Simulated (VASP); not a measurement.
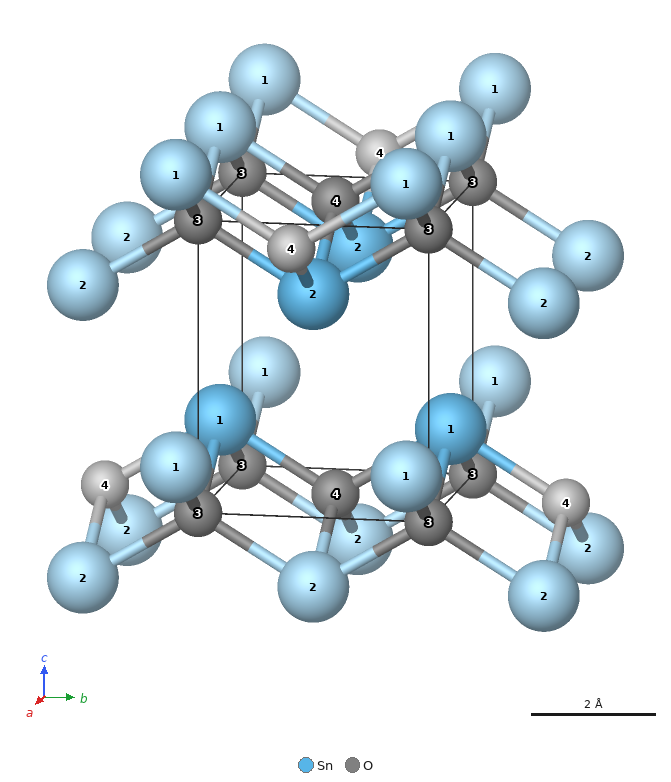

*The input geometry (ball-and-stick view of the cell of the calculation, seen slightly off an axis; neighbours outside the cell are drawn fainter; atoms are numbered from 1 in the order of the input).*

Near neighbours in the crystal (not all of them lie inside the picture): Sn has 4 O at 2.22 Å; O has 4 Sn at 2.22 Å.

# Run report: SnO, efg calculation (part 1 of 2)

- system: SnO (4 atoms in the cell)
- method: Kohn-Sham DFT of a periodic cell, PBEsol, VASP PAW PBE potentials, recommended, no spin polarisation (VASP 6.6.1)

The structure derives from an entry of the Crystallography Open Database.

**INCAR**
```
ALGO = Normal
EDIFF = 1E-7
ENCUT = 300
GGA = PS
ISIF = 2
ISMEAR = -1
LASPH = True
LCHARG = False
LEFG = True
LREAL = False
LWAVE = False
NELM = 60
PREC = Accurate
SIGMA = 0.02
```

**KPOINTS**
```
k-points
0
Gamma
  6 6 5
```

**POSCAR**
```
SnO
1.0
    3.7986000000      0.0000000000      0.0000000000
    0.0000000000      3.7986000000      0.0000000000
    0.0000000000      0.0000000000      4.8408000000
Sn O
2 2
Direct
    0.5000000000      0.0000000000      0.2369000000
    0.0000000000      0.5000000000      0.7631000000
    0.0000000000      0.0000000000      0.0000000000
    0.5000000000      0.5000000000      0.0000000000
```

Run on 1 thread of AMD EPYC (Zen 5), 64 GiB of memory available, shared host.

Launch command:
```bash
mpirun -np 1 vasp_std > vasp.out
```

**OSZICAR**
```
N       E                     dE             d eps       ncg     rms          rms(c)
DAV:   1     0.316801523729E+03    0.31680E+03   -0.15324E+04  1520   0.184E+03
DAV:   2     0.106064591452E+02   -0.30620E+03   -0.29983E+03  1656   0.457E+02
DAV:   3    -0.258293603614E+02   -0.36436E+02   -0.36327E+02  1600   0.161E+02
DAV:   4    -0.270659868141E+02   -0.12366E+01   -0.12354E+01  1760   0.320E+01
DAV:   5    -0.270961354214E+02   -0.30149E-01   -0.30147E-01  1752   0.463E+00    0.936E+00
DAV:   6    -0.245499642576E+02    0.25462E+01   -0.14201E+01  2440   0.417E+01    0.442E+00
DAV:   7    -0.245235337422E+02    0.26431E-01   -0.12707E+00  1480   0.671E+00    0.263E+00
DAV:   8    -0.244907859043E+02    0.32748E-01   -0.43038E-01  2112   0.462E+00    0.979E-01
DAV:   9    -0.244679326074E+02    0.22853E-01   -0.14352E-01  2224   0.380E+00    0.213E-01
DAV:  10    -0.244696699186E+02   -0.17373E-02   -0.14295E-02  2048   0.114E+00    0.158E-01
DAV:  11    -0.244690103296E+02    0.65959E-03   -0.37771E-03  2304   0.639E-01    0.295E-02
DAV:  12    -0.244690555680E+02   -0.45238E-04   -0.42467E-04  1488   0.126E-01    0.316E-02
DAV:  13    -0.244690548162E+02    0.75184E-06   -0.10947E-04  2240   0.105E-01    0.184E-02
DAV:  14    -0.244690506885E+02    0.41276E-05   -0.22854E-05  2176   0.468E-02    0.604E-03
DAV:  15    -0.244690512046E+02   -0.51611E-06   -0.33493E-06  2024   0.150E-02    0.113E-03
DAV:  16    -0.244690512763E+02   -0.71619E-07   -0.12532E-07  1248   0.247E-03
   1 F= -.24469051E+02 E0= -.24468795E+02  d E =-.512493E-03
```

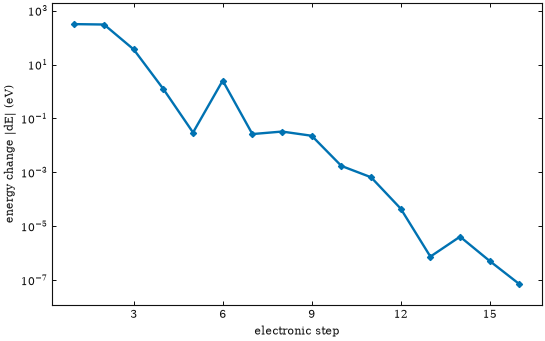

*Convergence of the self-consistent field: energy change |dE| against the electronic step.*

It takes 16 electronic steps. The density is held fixed in the first few steps, and dE rises again when its update begins.

**Parts of OUTCAR**
```
EDIFF = 1E-7
   ENCUT = 300
   GGA = PS
   ISIF = 2
   ISMEAR = -1
   LASPH = True
   LREAL = False
   NELM = 60
   PREC = Accurate

 ion  position               nearest neighbor table
   1  0.500  0.000  0.237-   3 2.22   4 2.22   4 2.22   3 2.22   2 3.53   2 3.53   2 3.53   2 3.53
                             2 3.70   2 3.70   2 3.70   2 3.70
   2  0.000  0.500  0.763-   3 2.22   4 2.22   3 2.22   4 2.22   1 3.53   1 3.53   1 3.53   1 3.53
                             1 3.70   1 3.70   1 3.70   1 3.70
   3  0.000  0.000  0.000-   1 2.22   2 2.22   2 2.22   1 2.22
   4  0.500  0.500  0.000-   1 2.22   2 2.22   1 2.22   2 2.22

  LATTYP: Found a simple tetragonal cell.
 ALAT       =     3.7986000000
 C/A-ratio  =     1.2743642395

  Lattice vectors:

 A1 = (   3.7986000000,   0.0000000000,   0.0000000000)
 A2 = (   0.0000000000,   3.7986000000,   0.0000000000)
 A3 = (   0.0000000000,   0.0000000000,   4.8408000000)

Analysis of symmetry for initial positions (statically):
=====================================================================
 Subroutine PRICEL returns:
 Original cell was already a primitive cell.

 Routine SETGRP: Setting up the symmetry group for a
 simple tetragonal supercell.

 Subroutine GETGRP returns: Found 16 space group operations
 (whereof  8 operations were pure point group operations)
 out of a pool of 16 trial point group operations.

The static configuration has the point symmetry D_2d.
 The point group associated with its full space group is D_4h.

Analysis of symmetry for dynamics (positions and initial velocities):
=====================================================================
 Subroutine PRICEL returns:
 Original cell was already a primitive cell.

 Routine SETGRP: Setting up the symmetry group for a
 simple tetragonal supercell.

 Subroutine GETGRP returns: Found 16 space group operations
 (whereof  8 operations were pure point group operations)
 out of a pool of 16 trial point group operations.

The dynamic configuration has the point symmetry D_2d.
 The point group associated with its full space group is D_4h.

 Subroutine INISYM returns: Found 16 space group operations
 (whereof  8 operations are pure point group operations),
 and found     1 'primitive' translations

----------------------------------------------------------------------------------------

                                     Primitive cell

  volume of cell :      69.8497

  direct lattice vectors                    reciprocal lattice vectors
     3.798600000  0.000000000  0.000000000     0.263254883  0.000000000  0.000000000
     0.000000000  3.798600000  0.000000000     0.000000000  0.263254883  0.000000000
     0.000000000  0.000000000  4.840800000     0.000000000  0.000000000  0.206577425

  length of vectors
     3.798600000  3.798600000  4.840800000     0.263254883  0.263254883  0.206577425

  position of ions in fractional coordinates (direct lattice)
     0.500000000  0.000000000  0.236900000
     0.000000000  0.500000000  0.763100000
     0.000000000  0.000000000  0.000000000
     0.500000000  0.500000000  0.000000000

  ion indices of the primitive-cell ions
   primitive index   ion index
                 1           1
                 2           2
                 3           3
                 4           4

----------------------------------------------------------------------------------------

 KPOINTS: k-points

Automatic generation of k-mesh.
 Grid dimensions read from file:
 generate k-points for:    6    6    5

 Generating k-lattice:

  Cartesian coordinates                     Fractional coordinates (reciprocal lattice)
     0.043875814  0.000000000  0.000000000     0.166666667  0.000000000  0.000000000
     0.000000000  0.043875814  0.000000000     0.000000000  0.166666667  0.000000000
     0.000000000  0.000000000  0.041315485     0.000000000  0.000000000  0.200000000

  Length of vectors
     0.043875814  0.043875814  0.041315485

  Shift w.r.t. Gamma in fractional coordinates (k-lattice)
     0.000000000  0.000000000  0.000000000

 Subroutine IBZKPT returns following result:
 ===========================================

 Found     30 irreducible k-points:

 Following reciprocal coordinates:
            Coordinates               Weight
  0.000000  0.000000  0.000000      1.000000
  0.166667  0.000000  0.000000      4.000000
  0.333333  0.000000  0.000000      4.000000
  0.500000  0.000000  0.000000      2.000000
  0.166667  0.166667  0.000000      4.000000
  0.333333  0.166667  0.000000      8.000000
  0.500000  0.166667  0.000000      4.000000
  0.333333  0.333333  0.000000      4.000000
  0.500000  0.333333  0.000000      4.000000
  0.500000  0.500000  0.000000      1.000000
  0.000000  0.000000  0.200000      2.000000
  0.166667  0.000000  0.200000      8.000000
  0.333333  0.000000  0.200000      8.000000
  0.500000  0.000000  0.200000      4.000000
  0.166667  0.166667  0.200000      8.000000
  0.333333  0.166667  0.200000     16.000000
  0.500000  0.166667  0.200000      8.000000
  0.333333  0.333333  0.200000      8.000000
  0.500000  0.333333  0.200000      8.000000
  0.500000  0.500000  0.200000      2.000000
  0.000000  0.000000  0.400000      2.000000
  0.166667  0.000000  0.400000      8.000000
  0.333333  0.000000  0.400000      8.000000
  0.500000  0.000000  0.400000      4.000000
 [... further k-points ...]
   k-points           NKPTS =     30   k-points in BZ     NKDIM =     30   number of bands    NBANDS=     24
   number of dos      NEDOS =    301   number of ions     NIONS =      4
   total plane-waves  NPLWV =  16128
   dimension x,y,z NGX =    24 NGY =   24 NGZ =   28
   dimension x,y,z NGXF=    48 NGYF=   48 NGZF=   56
   ions per type =               2   2
   NGX,Y,Z   is equivalent  to a cutoff of  10.50, 10.50,  9.62 a.u.
   NGXF,Y,Z  is equivalent  to a cutoff of  21.01, 21.01, 19.23 a.u.
 SYSTEM =  unknown system
   PREC   = accura    normal or accurate (medium, high low for compatibility)
   ISTART =      0    job   : 0-new  1-cont  2-samecut
   ICHARG =      2    charge: 1-file 2-atom 10-const
   ISPIN  =      1    spin polarized calculation?
   LNONCOLLINEAR =      F non collinear calculations
   LSORBIT =      F    spin-orbit coupling
   LASPH  =      T    aspherical Exc in radial PAW
   ENCUT  =  300.0 eV  22.05 Ry    4.70 a.u.   5.36  5.36  6.84*2*pi/ulx,y,z
   NELM   =     60;   NELMIN=  2; NELMDL= -5     # of ELM steps
   EDIFF  = 0.1E-06   stopping-criterion for ELM
   LREAL  =      F    real-space projection
   EDIFFG = 0.1E-05   stopping-criterion for IOM
   NSW    =      0    number of steps for IOM
   IBRION =     -1    ionic relax: 0-MD 1-quasi-New 2-CG
   NFREE  =      0    steps in history (QN), initial steepest desc. (CG)
   ISIF   =      2    stress and relaxation
   ISYM   =      2    0-nonsym 1-usesym 2-fastsym
   POTIM  = 0.5000    time-step for ionic-motion
   TEBEG  =    0.0;   TEEND  =   0.0 temperature during run
   PSTRESS=    0.0 pullay stress
   NELECT =      40.0000    total number of electrons
   NUPDOWN=      -1.0000    fix difference up-down
   EMIN   =  10.00;   EMAX   =-10.00  energy-range for DOS
   EFERMI =   0.00;   METHOD = LEGACY
   ISMEAR =    -1;   SIGMA  =   0.02  broadening in eV -4-tet -1-fermi 0-gaus
   EFERMI_NEDOS =   21; number of points for ismear=-14 and -15
   IALGO  =     38    algorithm
   IMIX   =      4    mixing-type and parameters
     AMIX     =   0.40;   BMIX     =  1.00
     AMIX_MAG =   1.60;   BMIX_MAG =  1.00
  volume/ion in A,a.u.               =      17.46       117.84
  Fermi-wavevector in a.u.,A,eV,Ry     =   1.359482  2.569048 25.146163  1.848191
  Thomas-Fermi vector in A             =   2.486226
   LORBIT       =      0    0 simple, 1 ext, 2 COOP (PROOUT), +10 PAW based schemes
   GGA     = PS    functional components
   LHFCALC =     F    Hartree Fock is set to
   AEXX    =    0.0000 exact exchange contribution
   IVDW    =     0    specifies the selected vdW correction
   LEPSILON=     F    determine dielectric tensor
   LRPA    =     F    only Hartree local field effects (RPA)
 non-spin polarized calculation
  energy-cutoff  :      300.00
  volume of cell :       69.85
 maximum number of plane-waves:       837
 NGX is ok and might be reduce to    24
   NGX = 11   NGY = 11   NGZ = 13

 number of electron      40.0000012 magnetization

 Free energy of the ion-electron system (eV)
  ---------------------------------------------------
  ext. energy  EPLUGINS =         0.00000000
  ---------------------------------------------------
  free energy    TOTEN  =       -24.46905128 eV

  energy without entropy =      -24.46853878  energy(sigma->0) =      -24.46879503

 E-fermi :   7.0725     XC(G=0): -10.4941
```

Run time: the VASP run behind this (4 atoms in its input) took 14 s (wall time) on one MPI rank of AMD EPYC 9R45 (Zen 5). The machine was shared with other jobs, which can slow a run.

Follow-up:

There is a fault in the input of the VASP run above. ENCUT = 300 eV lies below the default cutoff (ENMAX) of the O potential. An incomplete basis shows most in the stress, where it acts as a false pressure (Pulay stress), and so also in a relaxed cell. The usual choice for stresses is about 1.3 times the largest ENMAX.

The run was repeated with this line in the INCAR, and nothing else changed:

```
ENCUT = 520
```

|  | first run | second run |
| --- | --- | --- |
| pressure (GPa) | -21.09 | 0.80 |
| largest force on an atom (eV/Å) | 0.263 | 0.295 |

With the change the pressure rises by 21.89 GPa and the largest force rises by 0.032 eV/Å. As far as this setting goes, the second run's values are the better ones. The other settings and the input cell are as before, and weren't tested.

Both runs used VASP 6.6.1, the later one in a build with local bug fixes that don't change this comparison. The second took 27 s on one core of an Intel Xeon 6975P-C, on a shared host.
